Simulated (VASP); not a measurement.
Ga2AsN: geometry relaxation (part 6 of 6)

Continued. System: Ga2AsN (Cm, 16 atoms in the cell). Method: Kohn-Sham DFT of a periodic cell, LDA, VASP PAW LDA potentials, recommended, no spin polarisation (VASP 6.6.1); cutoff 300 eV, 2×2×2 k-mesh, Gaussian smearing of 0.02 eV. 

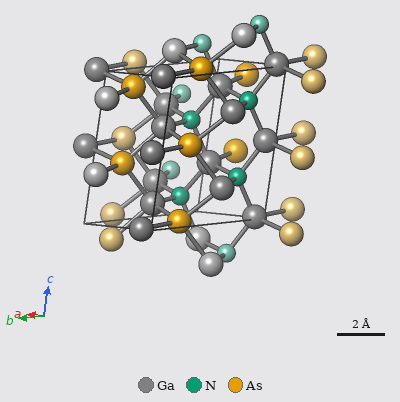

The geometry at step 13, counting from 0 (ball-and-stick view of the cell of the calculation, seen at an oblique angle; neighbours outside the cell are drawn fainter).

### Trajectory as extended XYZ, continued
```
16
Lattice="-2.4434 -4.9438 2.4530 2.4501 2.4500 4.8690 -4.9944 4.9969 -0.0014" Properties=species:S:1:pos:R:3:forces:R:3 step=2 energy=-90.12847
Ga    0.0029    0.0034    0.3178   -0.3092  -0.3346   0.2323
Ga   -2.4943    2.5018    0.3171   -0.3092  -0.3346   0.2323
Ga   -2.3172    0.1804    2.6011   -0.0207  -0.0225  -0.4762
Ga   -2.4683   -2.4703    4.5734    0.3781   0.3723  -0.4223
Ga   -0.1662   -0.1672    4.7202   -0.4778  -0.4937   0.2280
Ga   -4.8143    2.6788    2.6004   -0.0207  -0.0225  -0.4762
Ga   -4.9655    0.0281    4.5727    0.3781   0.3723  -0.4223
Ga   -2.6634    2.3313    4.7195   -0.4778  -0.4937   0.2280
N    -1.2463    1.2492    1.2308   -0.1300  -0.1278   1.1932
N    -1.2351   -1.2374    3.6599   -0.5112  -0.5005  -1.6539
N    -3.7434    3.7477    1.2301   -0.1300  -0.1278   1.1932
N    -3.7323    1.2611    3.6592   -0.5112  -0.5005  -1.6539
As    1.2141    1.2142    3.6272    0.5232   0.5575  -0.5989
As   -1.2830    3.7126    3.6265    0.5232   0.5575  -0.5989
As   -1.2637    1.2319    6.1115    0.5476   0.5493   1.4978
As   -3.7608    3.7304    6.1108    0.5476   0.5493   1.4978
16
Lattice="-2.4925 -5.0015 2.4460 2.5296 2.5317 4.9921 -5.0077 5.0127 -0.0004" Properties=species:S:1:pos:R:3:forces:R:3 step=4 energy=-90.79919
Ga   -0.0085   -0.0090    0.3784   -0.2884  -0.3005  -0.3466
Ga   -2.5123    2.4973    0.3782   -0.2884  -0.3005  -0.3466
Ga   -2.3008    0.2041    2.6340   -0.1006  -0.1058  -0.5613
Ga   -2.4662   -2.4687    4.5594    0.0460   0.0546   0.1918
Ga   -0.1812   -0.1820    4.7921   -0.0296  -0.0206   0.1940
Ga   -4.8046    2.7104    2.6338   -0.1006  -0.1058  -0.5613
Ga   -4.9701    0.0377    4.5592    0.0460   0.0546   0.1918
Ga   -2.6851    2.3244    4.7919   -0.0296  -0.0206   0.1940
N    -1.2461    1.2567    1.3110    0.0021  -0.0003   0.8298
N    -1.2576   -1.2594    3.6312    0.3001   0.3031  -0.6801
N    -3.7500    3.7631    1.3108    0.0021  -0.0003   0.8298
N    -3.7615    1.2469    3.6310    0.3001   0.3031  -0.6801
As    1.2849    1.2879    3.6790    0.0242   0.0370   0.0825
As   -1.2189    3.7943    3.6788    0.0242   0.0370   0.0825
As   -1.1997    1.3045    6.2958    0.0462   0.0327   0.2898
As   -3.7035    3.8108    6.2956    0.0462   0.0327   0.2898
16
Lattice="-2.4671 -4.9402 2.4118 2.5216 2.5237 4.9875 -4.9299 4.9374 -0.0015" Properties=species:S:1:pos:R:3:forces:R:3 step=6 energy=-91.00158
Ga   -0.0232   -0.0247    0.3763   -0.2557  -0.2659  -0.0668
Ga   -2.4882    2.4440    0.3755   -0.2557  -0.2659  -0.0668
Ga   -2.2609    0.2043    2.5915   -0.1125  -0.1251  -0.1450
Ga   -2.4203   -2.4247    4.5158    0.1175   0.1271   0.0884
Ga   -0.1763   -0.1781    4.7761    0.0124   0.0085   0.0609
Ga   -4.7259    2.6730    2.5907   -0.1125  -0.1251  -0.1450
Ga   -4.8852    0.0440    4.5151    0.1175   0.1271   0.0884
Ga   -2.6413    2.2906    4.7753    0.0124   0.0085   0.0609
N    -1.2235    1.2407    1.3564    0.1570   0.1601   0.0474
N    -1.2268   -1.2297    3.5576    0.2619   0.2652  -0.1732
N    -3.6885    3.7094    1.3557    0.1570   0.1601   0.0474
N    -3.6917    1.2390    3.5569    0.2619   0.2652  -0.1732
As    1.2919    1.2956    3.6671   -0.0082   0.0020   0.3434
As   -1.1731    3.7643    3.6663   -0.0082   0.0020   0.3434
As   -1.1509    1.3130    6.3012   -0.1724  -0.1719  -0.1552
As   -3.6159    3.7817    6.3004   -0.1724  -0.1719  -0.1552
16
Lattice="-2.4842 -4.9537 2.4391 2.5212 2.5246 5.0135 -4.9162 4.9269 -0.0019" Properties=species:S:1:pos:R:3:forces:R:3 step=8 energy=-91.05919
Ga   -0.0451   -0.0475    0.3744    0.0450   0.0469   0.2005
Ga   -2.5032    2.4160    0.3735    0.0450   0.0469   0.2005
Ga   -2.2711    0.1864    2.5957    0.0567   0.0541  -0.2012
Ga   -2.4239   -2.4294    4.5569    0.2273   0.2380  -0.0402
Ga   -0.1865   -0.1888    4.8141    0.0374   0.0306  -0.1246
Ga   -4.7292    2.6498    2.5948    0.0567   0.0541  -0.2012
Ga   -4.8820    0.0340    4.5559    0.2273   0.2380  -0.0402
Ga   -2.6446    2.2746    4.8132    0.0374   0.0306  -0.1246
N    -1.2121    1.2461    1.3824    0.0762   0.0683  -0.1065
N    -1.2162   -1.2199    3.5601   -0.0497  -0.0535   0.1891
N    -3.6702    3.7096    1.3814    0.0762   0.0683  -0.1065
N    -3.6743    1.2435    3.5592   -0.0497  -0.0535   0.1891
As    1.2914    1.2967    3.7092   -0.1049  -0.1028   0.0995
As   -1.1667    3.7601    3.7083   -0.1049  -0.1028   0.0995
As   -1.1655    1.2918    6.3415   -0.2880  -0.2817  -0.0166
As   -3.6236    3.7553    6.3406   -0.2880  -0.2817  -0.0166
16
Lattice="-2.4776 -4.9357 2.4343 2.5252 2.5295 5.0433 -4.8883 4.9014 -0.0022" Properties=species:S:1:pos:R:3:forces:R:3 step=10 energy=-91.10098
Ga   -0.0558   -0.0588    0.3861    0.0852   0.0881   0.2297
Ga   -2.5000    2.3919    0.3850    0.0852   0.0881   0.2297
Ga   -2.2576    0.1851    2.5771   -0.0510  -0.0490  -0.1121
Ga   -2.3874   -2.3931    4.5653    0.0352   0.0359   0.0698
Ga   -0.1758   -0.1792    4.8279   -0.0624  -0.0633  -0.0958
Ga   -4.7018    2.6357    2.5760   -0.0510  -0.0490  -0.1121
Ga   -4.8315    0.0576    4.5642    0.0352   0.0359   0.0698
Ga   -2.6200    2.2715    4.8268   -0.0624  -0.0633  -0.0958
N    -1.1904    1.2540    1.3924    0.1097   0.1043  -0.0824
N    -1.1965   -1.2010    3.5650   -0.0900  -0.0940   0.0796
N    -3.6345    3.7046    1.3913    0.1097   0.1043  -0.0824
N    -3.6406    1.2497    3.5639   -0.0900  -0.0940   0.0796
As    1.2898    1.2962    3.7505    0.0256   0.0287  -0.1483
As   -1.1544    3.7468    3.7494    0.0256   0.0287  -0.1483
As   -1.1716    1.2723    6.3645   -0.0522  -0.0507   0.0594
As   -3.6158    3.7230    6.3634   -0.0522  -0.0507   0.0594
16
Lattice="-2.4856 -4.9415 2.4487 2.5174 2.5215 5.0346 -4.8845 4.8972 -0.0022" Properties=species:S:1:pos:R:3:forces:R:3 step=12 energy=-91.11648
Ga   -0.0543   -0.0572    0.4032    0.0485   0.0471   0.0137
Ga   -2.4966    2.3914    0.4021    0.0485   0.0471   0.0137
Ga   -2.2656    0.1751    2.5682    0.0096   0.0121  -0.0835
Ga   -2.3898   -2.3950    4.5793    0.0048   0.0045   0.0676
Ga   -0.1887   -0.1923    4.8223    0.0672   0.0704  -0.0042
Ga   -4.7079    2.6237    2.5670    0.0096   0.0121  -0.0835
Ga   -4.8320    0.0536    4.5782    0.0048   0.0045   0.0676
Ga   -2.6310    2.2563    4.8212    0.0672   0.0704  -0.0042
N    -1.1821    1.2598    1.3886   -0.0364  -0.0368   0.1139
N    -1.2071   -1.2118    3.5739   -0.0852  -0.0881  -0.1289
N    -3.6244    3.7084    1.3874   -0.0364  -0.0368   0.1139
N    -3.6493    1.2368    3.5728   -0.0852  -0.0881  -0.1289
As    1.2836    1.2902    3.7426    0.0197   0.0208   0.0409
As   -1.1587    3.7389    3.7415    0.0197   0.0208   0.0409
As   -1.1925    1.2496    6.3685   -0.0281  -0.0300  -0.0194
As   -3.6347    3.6982    6.3673   -0.0281  -0.0300  -0.0194
16
Lattice="-2.4842 -4.9443 2.4494 2.5158 2.5195 5.0288 -4.8948 4.9066 -0.0021" Properties=species:S:1:pos:R:3:forces:R:3 step=13 energy=-91.12302
Ga   -0.0510   -0.0539    0.4096    0.0093   0.0073   0.0116
Ga   -2.4983    2.3994    0.4085    0.0093   0.0073   0.0116
Ga   -2.2698    0.1761    2.5575   -0.0361  -0.0365   0.0223
Ga   -2.3886   -2.3932    4.5826   -0.0125  -0.0120   0.0457
Ga   -0.1880   -0.1913    4.8159   -0.0166  -0.0160  -0.0582
Ga   -4.7172    2.6294    2.5565   -0.0361  -0.0365   0.0223
Ga   -4.8360    0.0601    4.5816   -0.0125  -0.0120   0.0457
Ga   -2.6354    2.2620    4.8148   -0.0166  -0.0160  -0.0582
N    -1.1838    1.2628    1.3925   -0.0083  -0.0067   0.0673
N    -1.2143   -1.2190    3.5660    0.0180   0.0179  -0.0877
N    -3.6312    3.7161    1.3914   -0.0083  -0.0067   0.0673
N    -3.6617    1.2343    3.5649    0.0180   0.0179  -0.0877
As    1.2834    1.2902    3.7397    0.0420   0.0406   0.0780
As   -1.1640    3.7434    3.7387    0.0420   0.0406   0.0780
As   -1.2024    1.2447    6.3634    0.0041   0.0053  -0.0790
As   -3.6497    3.6980    6.3623    0.0041   0.0053  -0.0790
16
Lattice="-2.4851 -4.9478 2.4544 2.5086 2.5119 5.0117 -4.9027 4.9133 -0.0019" Properties=species:S:1:pos:R:3:forces:R:3 step=15 energy=-91.12845
Ga   -0.0479   -0.0510    0.4166    0.0294   0.0297   0.0333
Ga   -2.4993    2.4056    0.4156    0.0294   0.0297   0.0333
Ga   -2.2789    0.1711    2.5486   -0.0306  -0.0322   0.0434
Ga   -2.3925   -2.3962    4.5877    0.0269   0.0280   0.0014
Ga   -0.1944   -0.1974    4.7993   -0.0248  -0.0262  -0.0723
Ga   -4.7303    2.6278    2.5477   -0.0306  -0.0322   0.0434
Ga   -4.8439    0.0605    4.5867    0.0269   0.0280   0.0014
Ga   -2.6458    2.2593    4.7983   -0.0248  -0.0262  -0.0723
N    -1.1862    1.2641    1.3981   -0.0059  -0.0063   0.0186
N    -1.2223   -1.2268    3.5512    0.0046   0.0067  -0.0082
N    -3.6376    3.7207    1.3972   -0.0059  -0.0063   0.0186
N    -3.6737    1.2299    3.5502    0.0046   0.0067  -0.0082
As    1.2822    1.2889    3.7351    0.0086   0.0052   0.0545
As   -1.1691    3.7455    3.7341    0.0086   0.0052   0.0545
As   -1.2175    1.2336    6.3446   -0.0083  -0.0047  -0.0706
As   -3.6689    3.6902    6.3437   -0.0083  -0.0047  -0.0706
16
Lattice="-2.4863 -4.9493 2.4501 2.5115 2.5144 5.0084 -4.9050 4.9147 -0.0019" Properties=species:S:1:pos:R:3:forces:R:3 step=17 energy=-91.13327
Ga   -0.0430   -0.0462    0.4246    0.0249   0.0257   0.0193
Ga   -2.4955    2.4111    0.4236    0.0249   0.0257   0.0193
Ga   -2.2846    0.1664    2.5437   -0.0275  -0.0291  -0.0202
Ga   -2.3894   -2.3924    4.5885   -0.0022  -0.0044   0.0015
Ga   -0.1950   -0.1980    4.7838   -0.0245  -0.0244  -0.0448
Ga   -4.7371    2.6238    2.5427   -0.0275  -0.0291  -0.0202
Ga   -4.8419    0.0649    4.5876   -0.0022  -0.0044   0.0015
Ga   -2.6475    2.2594    4.7829   -0.0245  -0.0244  -0.0448
N    -1.1856    1.2655    1.4048    0.0277   0.0264   0.0116
N    -1.2243   -1.2286    3.5380   -0.0133  -0.0102   0.0514
N    -3.6381    3.7229    1.4039    0.0277   0.0264   0.0116
N    -3.6768    1.2288    3.5371   -0.0133  -0.0102   0.0514
As    1.2879    1.2942    3.7412    0.0117   0.0108   0.0096
As   -1.1646    3.7515    3.7403    0.0117   0.0108   0.0096
As   -1.2205    1.2319    6.3290    0.0032   0.0052  -0.0284
As   -3.6729    3.6892    6.3281    0.0032   0.0052  -0.0284
16
Lattice="-2.4839 -4.9454 2.4440 2.5154 2.5180 5.0136 -4.9017 4.9114 -0.0022" Properties=species:S:1:pos:R:3:forces:R:3 step=19 energy=-91.13661
Ga   -0.0362   -0.0395    0.4337    0.0071   0.0062  -0.0199
Ga   -2.4870    2.4162    0.4326    0.0071   0.0062  -0.0199
Ga   -2.2885    0.1606    2.5370   -0.0003   0.0008  -0.0409
Ga   -2.3824   -2.3858    4.5916   -0.0175  -0.0210   0.0398
Ga   -0.1943   -0.1975    4.7707    0.0147   0.0167   0.0266
Ga   -4.7393    2.6163    2.5359   -0.0003   0.0008  -0.0409
Ga   -4.8332    0.0699    4.5905   -0.0175  -0.0210   0.0398
Ga   -2.6452    2.2582    4.7696    0.0147   0.0167   0.0266
N    -1.1797    1.2696    1.4138    0.0067   0.0066   0.0009
N    -1.2240   -1.2282    3.5327   -0.0288  -0.0278   0.0071
N    -3.6305    3.7253    1.4127    0.0067   0.0066   0.0009
N    -3.6748    1.2275    3.5316   -0.0288  -0.0278   0.0071
As    1.2961    1.3020    3.7527    0.0168   0.0171   0.0003
As   -1.1547    3.7577    3.7516    0.0168   0.0171   0.0003
As   -1.2170    1.2337    6.3191    0.0013   0.0015  -0.0139
As   -3.6678    3.6894    6.3180    0.0013   0.0015  -0.0139
16
Lattice="-2.4846 -4.9458 2.4443 2.5186 2.5216 5.0236 -4.8992 4.9099 -0.0023" Properties=species:S:1:pos:R:3:forces:R:3 step=21 energy=-91.13730
Ga   -0.0330   -0.0364    0.4360    0.0093   0.0088  -0.0221
Ga   -2.4826    2.4185    0.4349    0.0093   0.0088  -0.0221
Ga   -2.2899    0.1579    2.5340    0.0027   0.0055   0.0145
Ga   -2.3820   -2.3863    4.6021    0.0036   0.0037   0.0167
Ga   -0.1926   -0.1957    4.7749   -0.0076  -0.0063  -0.0278
Ga   -4.7395    2.6128    2.5329    0.0027   0.0055   0.0145
Ga   -4.8316    0.0686    4.6010    0.0036   0.0037   0.0167
Ga   -2.6422    2.2592    4.7738   -0.0076  -0.0063  -0.0278
N    -1.1759    1.2722    1.4193   -0.0142  -0.0148  -0.0158
N    -1.2264   -1.2307    3.5371    0.0116   0.0111   0.0033
N    -3.6255    3.7271    1.4182   -0.0142  -0.0148  -0.0158
N    -3.6760    1.2242    3.5359    0.0116   0.0111   0.0033
As    1.3017    1.3077    3.7626   -0.0032  -0.0064   0.0248
As   -1.1479    3.7627    3.7614   -0.0032  -0.0064   0.0248
As   -1.2143    1.2355    6.3238   -0.0023  -0.0015   0.0065
As   -3.6639    3.6905    6.3226   -0.0023  -0.0015   0.0065
16
Lattice="-2.4827 -4.9436 2.4452 2.5156 2.5187 5.0207 -4.8983 4.9091 -0.0022" Properties=species:S:1:pos:R:3:forces:R:3 step=23 energy=-91.13764
Ga   -0.0327   -0.0361    0.4345    0.0080   0.0078   0.0054
Ga   -2.4818    2.4184    0.4333    0.0080   0.0078   0.0054
Ga   -2.2892    0.1583    2.5338   -0.0018  -0.0004   0.0164
Ga   -2.3814   -2.3858    4.6030    0.0045   0.0040   0.0014
Ga   -0.1935   -0.1965    4.7729   -0.0067  -0.0058  -0.0109
Ga   -4.7384    2.6128    2.5327   -0.0018  -0.0004   0.0164
Ga   -4.8306    0.0688    4.6019    0.0045   0.0040   0.0014
Ga   -2.6426    2.2581    4.7718   -0.0067  -0.0058  -0.0109
N    -1.1769    1.2709    1.4180    0.0000  -0.0010  -0.0151
N    -1.2262   -1.2306    3.5364   -0.0004   0.0001   0.0003
N    -3.6260    3.7254    1.4169    0.0000  -0.0010  -0.0151
N    -3.6754    1.2240    3.5352   -0.0004   0.0001   0.0003
As    1.2999    1.3058    3.7617   -0.0058  -0.0082   0.0062
As   -1.1493    3.7604    3.7606   -0.0058  -0.0082   0.0062
As   -1.2157    1.2338    6.3217    0.0022   0.0034  -0.0037
As   -3.6648    3.6883    6.3206    0.0022   0.0034  -0.0037
```

The run was set up as follows.

### INCAR
```
SYSTEM = Ga2AsN
PREC     = Accurate       ! precision mode
ENCUT    = 300            ! plane-wave cutoff, eV
EDIFF    = 1E-7           ! SCF threshold, eV
ISMEAR   = 0              ! smearing method
SIGMA    = 0.02           ! smearing width, eV
LREAL    = .FALSE.        ! projectors in reciprocal space
LASPH    = .TRUE.         ! aspherical terms in the spheres
NELM     = 100            ! most SCF steps
ALGO     = Normal         ! electronic algorithm
ISIF     = 3              ! what is computed and relaxed
LWAVE    = .FALSE.        ! write WAVECAR
LCHARG   = .FALSE.        ! write CHGCAR
GGA      = CA             ! functional
IBRION   = 2              ! ionic algorithm
NSW      = 60             ! ionic steps
EDIFFG   = -0.02          ! ionic threshold
KPAR     = 2
```

### KPOINTS
```
regular mesh
0
G
  2 2 2
  0 0 0
```

### POSCAR
```
Ga2AsN
1.0
   -2.5642958300     -5.1285916600      2.5642958300
    2.5642958300      2.5642958300      5.1285916600
   -5.1285916600      5.1285916600      0.0000000000
Ga N As
8 4 4
Direct
    0.0000000000      0.0000000000      0.0000000000
    0.0000000000      0.0000000000      0.5000000000
    0.5000000000      0.2500000000      0.3750000000
    0.0000000000      0.5000000000      0.2500000000
    0.5000000000      0.7500000000      0.1250000000
    0.5000000000      0.2500000000      0.8750000000
    0.0000000000      0.5000000000      0.7500000000
    0.5000000000      0.7500000000      0.6250000000
    0.1250000000      0.1875000000      0.2812500000
    0.6250000000      0.4375000000      0.1562500000
    0.1250000000      0.1875000000      0.7812500000
    0.6250000000      0.4375000000      0.6562500000
    0.1250000000      0.6875000000      0.0312500000
    0.1250000000      0.6875000000      0.5312500000
    0.6250000000      0.9375000000      0.4062500000
    0.6250000000      0.9375000000      0.9062500000
```

Run as:
```bash
cat potpaw_LDA.64/Ga_d/POTCAR potpaw_LDA.64/N/POTCAR potpaw_LDA.64/As/POTCAR > POTCAR
mpirun -np 8 vasp_std > vasp.out
```

### Results in brief

- outcome: converged
- space group (tolerance 0.01 Å): Cm (8) → P1 (1)
- electrons treated: 144
- free energy: −91.1376 eV
- Fermi energy: 6.527 eV
- gap on the k-point mesh: none (metallic)
- pressure: 0.05 GPa
- final volume: 243.11 Å³
- largest force (length of the vector) at the end: 0.016 eV/Å
- final cell: a = 6.048 Å, b = 6.155 Å, c = 6.935 Å, α = 89.96°, β = 106.79°, γ = 99.93°
- hardware: 8 threads of Intel Xeon (Sapphire Rapids), 256 GiB of memory available, shared host
- wall time: 3.9 min (CPU time 31 min)
- peak memory: 0.17 GiB

### Remarks

The k-point mesh may be coarse for a cell of this size, so the results may not be converged. The volume changed by more than 5 % on the plane waves of the start, so the result carries a basis error; a second relaxation from the end is advised.

A closer look at the VASP input:

A setting needs another look in the VASP run above. ENCUT = 300 eV lies below the default cutoff (ENMAX) of the N potential. An incomplete basis shows most in the stress, where it acts as a false pressure (Pulay stress), and so also in a relaxed cell. The usual choice for stresses is about 1.3 times the largest ENMAX.

The run was repeated with this line in the INCAR, all else as before:

```
ENCUT = 520
```

|  | first run | second run |
| --- | --- | --- |
| relaxed volume per atom (Å³) | 15.19 | 15.87 |
| relaxed length of the first cell vector (Å) | 6.048 | 6.122 |
| relaxed length of the second cell vector (Å) | 6.155 | 6.266 |
| relaxed length of the third cell vector (Å) | 6.935 | 7.024 |

With the change the relaxed volume per atom grows by 0.68 Å³ (4.5 %). As far as this setting goes, the second run's values are the better ones. But the second run ends far from its input cell, whose plane waves it kept, so it should be relaxed again from there. The other settings and the input cell are as before, and weren't tested.

Both runs used VASP 6.6.1, the later one in a build with local bug fixes that don't change this comparison. The second took 55 min on one core of an Intel Xeon 6975P-C, on a shared host.
